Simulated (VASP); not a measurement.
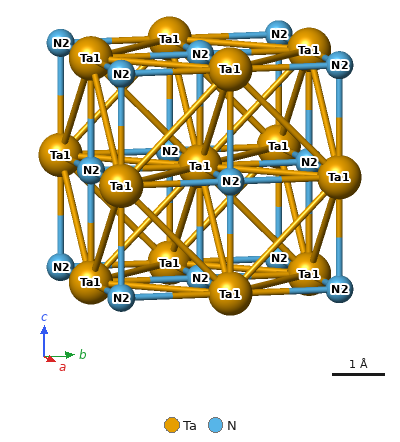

The starting structure (ball-and-stick view of the cell 4 times as large as that of the calculation, set on its symmetry axes, seen slightly off an axis; atoms are numbered from 1 in the order of the input). Near neighbours in the crystal (not all of them lie inside the picture): Ta has 6 N at 2.21 Å and 12 Ta at 3.13 Å; N has 6 Ta at 2.21 Å.

**Geometry relaxation, with input and output: TaN (part 1 of 3)**

System: TaN (2 atoms in the cell).
Method: Kohn-Sham DFT of a periodic cell, LDA, VASP PAW LDA potentials, recommended, no spin polarisation (VASP 6.6.1).

The structure derives from a Materials Project entry.

### OSZICAR
```
N       E                     dE             d eps       ncg     rms          rms(c)
DAV:   1     0.594526159363E+02    0.59453E+02   -0.72295E+03   392   0.104E+03
DAV:   2    -0.244406917446E+02   -0.83893E+02   -0.79783E+02   448   0.272E+02
DAV:   3    -0.269004649268E+02   -0.24598E+01   -0.24382E+01   468   0.416E+01
DAV:   4    -0.269255988741E+02   -0.25134E-01   -0.24508E-01   436   0.396E+00
DAV:   5    -0.269259645343E+02   -0.36566E-03   -0.36564E-03   492   0.376E-01    0.237E+01
DAV:   6    -0.241828098802E+02    0.27432E+01   -0.12036E+01   428   0.309E+01    0.104E+01
DAV:   7    -0.240674452634E+02    0.11536E+00   -0.40979E-01   432   0.564E+00    0.638E+00
DAV:   8    -0.240291817245E+02    0.38264E-01   -0.12466E-01   440   0.328E+00    0.617E-01
DAV:   9    -0.240262170775E+02    0.29646E-02   -0.14380E-02   428   0.950E-01    0.245E-01
DAV:  10    -0.240260284760E+02    0.18860E-03   -0.15695E-03   432   0.419E-01    0.832E-02
DAV:  11    -0.240265481461E+02   -0.51967E-03   -0.26444E-04   408   0.131E-01    0.318E-02
DAV:  12    -0.240267498209E+02   -0.20167E-03   -0.20529E-03   424   0.355E-02    0.295E-02
DAV:  13    -0.240267470281E+02    0.27928E-05   -0.59684E-05   448   0.419E-02    0.189E-02
DAV:  14    -0.240267473676E+02   -0.33956E-06   -0.67984E-06   456   0.205E-02    0.158E-02
DAV:  15    -0.240267468332E+02    0.53449E-06   -0.41054E-07   432   0.701E-03    0.103E-02
DAV:  16    -0.240267464373E+02    0.39585E-06   -0.10919E-06   428   0.961E-03    0.259E-03
DAV:  17    -0.240267464299E+02    0.73899E-08   -0.47148E-08   192   0.222E-03
   1 F= -.24026746E+02 E0= -.24026383E+02  d E =-.240267E+02
       N       E                     dE             d eps       ncg     rms          rms(c)
DAV:   1    -0.270710236590E+02   -0.30443E+01   -0.13011E+02   388   0.147E+02    0.264E+01
DAV:   2    -0.239957642064E+02    0.30753E+01   -0.40098E+00   400   0.265E+01    0.109E+01
DAV:   3    -0.230739678016E+02    0.92180E+00   -0.22958E+00   420   0.208E+01    0.221E+00
DAV:   4    -0.230777646343E+02   -0.37968E-02   -0.30132E-02   452   0.201E+00    0.997E-01
DAV:   5    -0.230781718058E+02   -0.40717E-03   -0.73630E-03   488   0.942E-01    0.123E-01
DAV:   6    -0.230782172066E+02   -0.45401E-04   -0.17612E-04   412   0.143E-01    0.591E-02
DAV:   7    -0.230782168433E+02    0.36330E-06   -0.15366E-05   480   0.345E-02    0.139E-02
DAV:   8    -0.230782160872E+02    0.75615E-06   -0.17349E-06   440   0.130E-02    0.324E-03
DAV:   9    -0.230782160312E+02    0.55958E-07   -0.19534E-07   372   0.370E-03
   2 F= -.23078216E+02 E0= -.23077930E+02  d E =0.948530E+00
       N       E                     dE             d eps       ncg     rms          rms(c)
DAV:   1    -0.263722808726E+02   -0.32941E+01   -0.84822E+01   388   0.135E+02    0.190E+01
DAV:   2    -0.246100353994E+02    0.17622E+01   -0.23229E+00   396   0.173E+01    0.822E+00
DAV:   3    -0.241288565861E+02    0.48118E+00   -0.14830E+00   428   0.137E+01    0.864E-01
DAV:   4    -0.241320114067E+02   -0.31548E-02   -0.20283E-02   472   0.143E+00    0.337E-01
DAV:   5    -0.241322272197E+02   -0.21581E-03   -0.24320E-03   456   0.428E-01    0.187E-01
DAV:   6    -0.241323885270E+02   -0.16131E-03   -0.23364E-04   476   0.155E-01    0.807E-02
DAV:   7    -0.241323866911E+02    0.18359E-05   -0.91878E-05   440   0.745E-02    0.756E-03
DAV:   8    -0.241323861981E+02    0.49296E-06   -0.16536E-06   412   0.124E-02    0.231E-03
DAV:   9    -0.241323861725E+02    0.25602E-07   -0.89487E-08   216   0.252E-03
   3 F= -.24132386E+02 E0= -.24132037E+02  d E =-.105640E+00
       N       E                     dE             d eps       ncg     rms          rms(c)
DAV:   1    -0.241339057763E+02   -0.15196E-02   -0.32610E-02   388   0.242E+00    0.352E-01
DAV:   2    -0.241331493467E+02    0.75643E-03   -0.98687E-04   396   0.367E-01    0.140E-01
DAV:   3    -0.241329553533E+02    0.19399E-03   -0.55451E-04   432   0.277E-01    0.241E-02
DAV:   4    -0.241329562731E+02   -0.91976E-06   -0.59629E-06   460   0.269E-02    0.107E-02
DAV:   5    -0.241329565230E+02   -0.24992E-06   -0.12291E-06   468   0.108E-02    0.201E-03
DAV:   6    -0.241329565390E+02   -0.15993E-07   -0.54194E-08   224   0.220E-03
   4 F= -.24132957E+02 E0= -.24132610E+02  d E =-.106210E+00
       N       E                     dE             d eps       ncg     rms          rms(c)
DAV:   1    -0.241330850660E+02   -0.12854E-03   -0.37321E-03   388   0.821E-01    0.119E-01
DAV:   2    -0.241329987357E+02    0.86330E-04   -0.11249E-04   396   0.124E-01    0.477E-02
DAV:   3    -0.241329764433E+02    0.22292E-04   -0.63940E-05   436   0.941E-02    0.820E-03
DAV:   4    -0.241329765547E+02   -0.11136E-06   -0.67437E-07   456   0.907E-03    0.376E-03
DAV:   5    -0.241329765788E+02   -0.24130E-07   -0.14321E-07   372   0.376E-03
   5 F= -.24132977E+02 E0= -.24132631E+02  d E =-.106230E+00
       N       E                     dE             d eps       ncg     rms          rms(c)
DAV:   1    -0.241330511113E+02   -0.74557E-04   -0.30685E-03   388   0.745E-01    0.108E-01
DAV:   2    -0.241329804516E+02    0.70660E-04   -0.91970E-05   396   0.112E-01    0.432E-02
DAV:   3    -0.241329620442E+02    0.18407E-04   -0.52874E-05   432   0.854E-02    0.750E-03
DAV:   4    -0.241329621285E+02   -0.84333E-07   -0.55606E-07   456   0.823E-03
   6 F= -.24132962E+02 E0= -.24132616E+02  d E =0.144503E-04
       N       E                     dE             d eps       ncg     rms          rms(c)
DAV:   1    -0.241330256283E+02   -0.63584E-04   -0.15891E-03   392   0.535E-01    0.777E-02
DAV:   2    -0.241329892357E+02    0.36393E-04   -0.47532E-05   400   0.805E-02    0.311E-02
DAV:   3    -0.241329797863E+02    0.94494E-05   -0.26993E-05   428   0.611E-02    0.528E-03
DAV:   4    -0.241329798284E+02   -0.42073E-07   -0.27826E-07   432   0.584E-03
   7 F= -.24132980E+02 E0= -.24132634E+02  d E =-.324959E-05
```

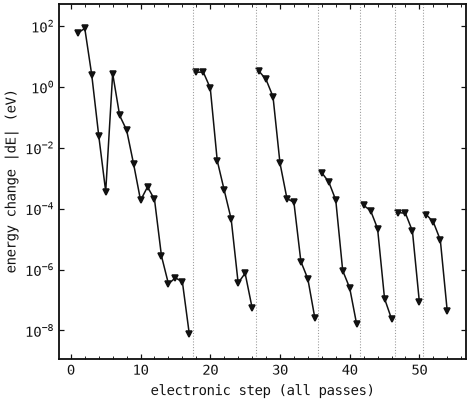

Convergence of the self-consistent field: energy change |dE| against the electronic step. Each stretch between dotted lines is the SCF of one geometry step of a relaxation. The 7 ionic steps take 4 to 17 electronic steps each. The density is held fixed in the first few steps, and dE rises again when its update begins.

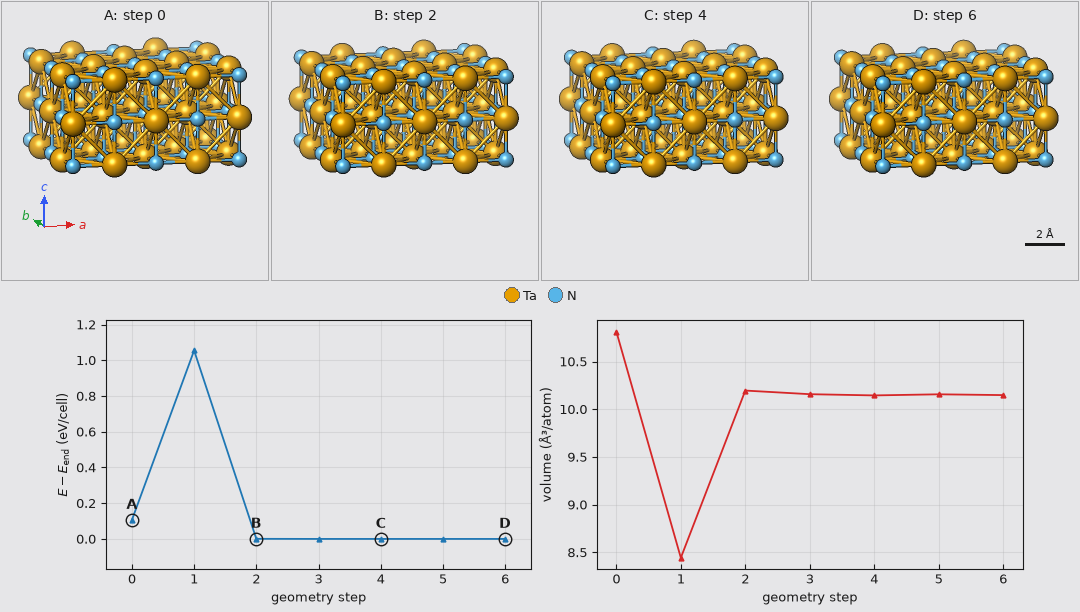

Frames of the relaxation (ball-and-stick view of the cell 4 times as large as that of the calculation, set on its symmetry axes, repeated 2 × 2 × 1, seen slightly off an axis) above the curves, on which the letters mark them (steps are counted from 0).

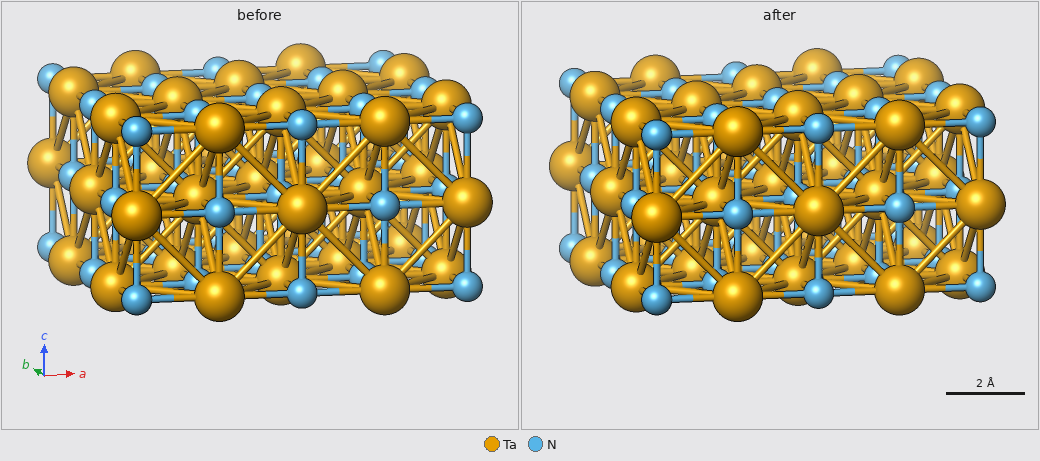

Before (left) and after (right) the relaxation, at one scale (ball-and-stick view of the cell 4 times as large as that of the calculation, set on its symmetry axes, repeated 2 × 2 × 1, seen slightly off an axis). The atoms keep their places relative to the cell (all moves are under 0.005 Å). Cell: a = b = c 4.423 → 4.330 Å (−2.1 %). Volume −6.1 %. Among the contacts that change: Ta1–Ta1 3.127 → 3.062 Å, Ta1–N2 2.211 → 2.165 Å. The space group stays Fm-3m (No. 225). After 6 geometry steps the energy has fallen by 0.106 eV per cell of the calculation. All forces vanish by symmetry, so only the cell relaxes. (Atoms are counted from 1 in the order of the input.)

### Parts of OUTCAR
```
SYSTEM = TaN
   PREC = Accurate
   ENCUT = 350
   EDIFF = 1E-7
   ISMEAR = 0
   LREAL = .FALSE.
   LASPH = .TRUE.
   NELM = 100
   ISIF = 3
   GGA = CA
   IBRION = 2
   NSW = 80
   EDIFFG = -0.002

 ion  position               nearest neighbor table
   1  0.500  0.500  0.500-   2 2.21   2 2.21   2 2.21   2 2.21   2 2.21   2 2.21
   2  0.000  0.000  0.000-   1 2.21   1 2.21   1 2.21   1 2.21   1 2.21   1 2.21

  LATTYP: Found a face centered cubic cell.
 ALAT       =     4.4226460000

  Lattice vectors:

 A1 = (   0.0000000000,   2.2113230000,   2.2113230000)
 A2 = (   2.2113230000,   0.0000000000,   2.2113230000)
 A3 = (   2.2113230000,   2.2113230000,   0.0000000000)

Analysis of symmetry for initial positions (statically):
=====================================================================
 Subroutine PRICEL returns:
 Original cell was already a primitive cell.

 Routine SETGRP: Setting up the symmetry group for a
 face centered cubic supercell.

 Subroutine GETGRP returns: Found 48 space group operations
 (whereof 48 operations were pure point group operations)
 out of a pool of 48 trial point group operations.

The static configuration has the point symmetry O_h .

Analysis of symmetry for dynamics (positions and initial velocities):
=====================================================================
 Subroutine PRICEL returns:
 Original cell was already a primitive cell.

 Routine SETGRP: Setting up the symmetry group for a
 face centered cubic supercell.

 Subroutine GETGRP returns: Found 48 space group operations
 (whereof 48 operations were pure point group operations)
 out of a pool of 48 trial point group operations.

The dynamic configuration has the point symmetry O_h .

 Subroutine INISYM returns: Found 48 space group operations
 (whereof 48 operations are pure point group operations),
 and found     1 'primitive' translations

----------------------------------------------------------------------------------------

                                     Primitive cell

  volume of cell :      21.6265

  direct lattice vectors                    reciprocal lattice vectors
     0.000000000  2.211323000  2.211323000    -0.226108985  0.226108985  0.226108985
     2.211323000  0.000000000  2.211323000     0.226108985 -0.226108985  0.226108985
     2.211323000  2.211323000  0.000000000     0.226108985  0.226108985 -0.226108985

  length of vectors
     3.127282977  3.127282977  3.127282977     0.391632251  0.391632251  0.391632251

  position of ions in fractional coordinates (direct lattice)
     0.500000000  0.500000000  0.500000000
     0.000000000  0.000000000  0.000000000

  ion indices of the primitive-cell ions
   primitive index   ion index
                 1           1
                 2           2

----------------------------------------------------------------------------------------

 KPOINTS: Automatic mesh

Automatic generation of k-mesh.
 Grid dimensions read from file:
 generate k-points for:    6    6    6

 Generating k-lattice:

  Cartesian coordinates                     Fractional coordinates (reciprocal lattice)
    -0.037684831  0.037684831  0.037684831     0.166666667  0.000000000  0.000000000
     0.037684831 -0.037684831  0.037684831     0.000000000  0.166666667  0.000000000
     0.037684831  0.037684831 -0.037684831     0.000000000  0.000000000  0.166666667

  Length of vectors
     0.065272042  0.065272042  0.065272042

  Shift w.r.t. Gamma in fractional coordinates (k-lattice)
     0.000000000  0.000000000  0.000000000

 Subroutine IBZKPT returns following result:
 ===========================================

 Found     16 irreducible k-points:

 Following reciprocal coordinates:
            Coordinates               Weight
  0.000000  0.000000  0.000000      1.000000
  0.166667  0.000000  0.000000      8.000000
  0.333333  0.000000  0.000000      8.000000
  0.500000  0.000000  0.000000      4.000000
  0.166667  0.166667  0.000000      6.000000
  0.333333  0.166667  0.000000     24.000000
  0.500000  0.166667  0.000000     24.000000
 -0.333333  0.166667  0.000000     24.000000
 -0.166667  0.166667  0.000000     12.000000
  0.333333  0.333333  0.000000      6.000000
  0.500000  0.333333  0.000000     24.000000
 -0.333333  0.333333  0.000000     12.000000
  0.500000  0.500000  0.000000      3.000000
  0.500000  0.333333  0.166667     24.000000
 -0.333333  0.333333  0.166667     24.000000
 -0.333333  0.500000  0.166667     12.000000
```

Time and hardware: the LDA cell relaxation behind this (2 atoms in its input) took 14 s of wall time on one MPI rank of Intel Xeon Platinum 8259CL (Skylake/Cascade Lake). Command: `mpirun -np 1 vasp_std > vasp.out`. The host was shared, so the time is rough.

A second look at the settings:

A setting needs another look in the VASP run above. ENCUT = 350 eV lies below the default cutoff (ENMAX) of the N potential. An incomplete basis shows most in the stress, where it acts as a false pressure (Pulay stress), and so also in a relaxed cell. The usual choice for stresses is about 1.3 times the largest ENMAX.

So the calculation was run again with this line in the INCAR, all else as before:

```
ENCUT = 520
```

|  | first run | second run |
| --- | --- | --- |
| relaxed volume per atom (Å³) | 10.15 | 10.35 |
| relaxed length of the first cell vector (Å) | 3.062 | 3.082 |

With the change the relaxed volume per atom grows by 0.20 Å³ (2.0 %). As far as this setting goes, the second run's values are the better ones. The other settings and the input cell are as before, and weren't tested.

Both runs used VASP 6.6.1, the later one in a build with local bug fixes that don't change this comparison. The second took 13 s on one core of an Intel Xeon 6975P-C, on a shared host.
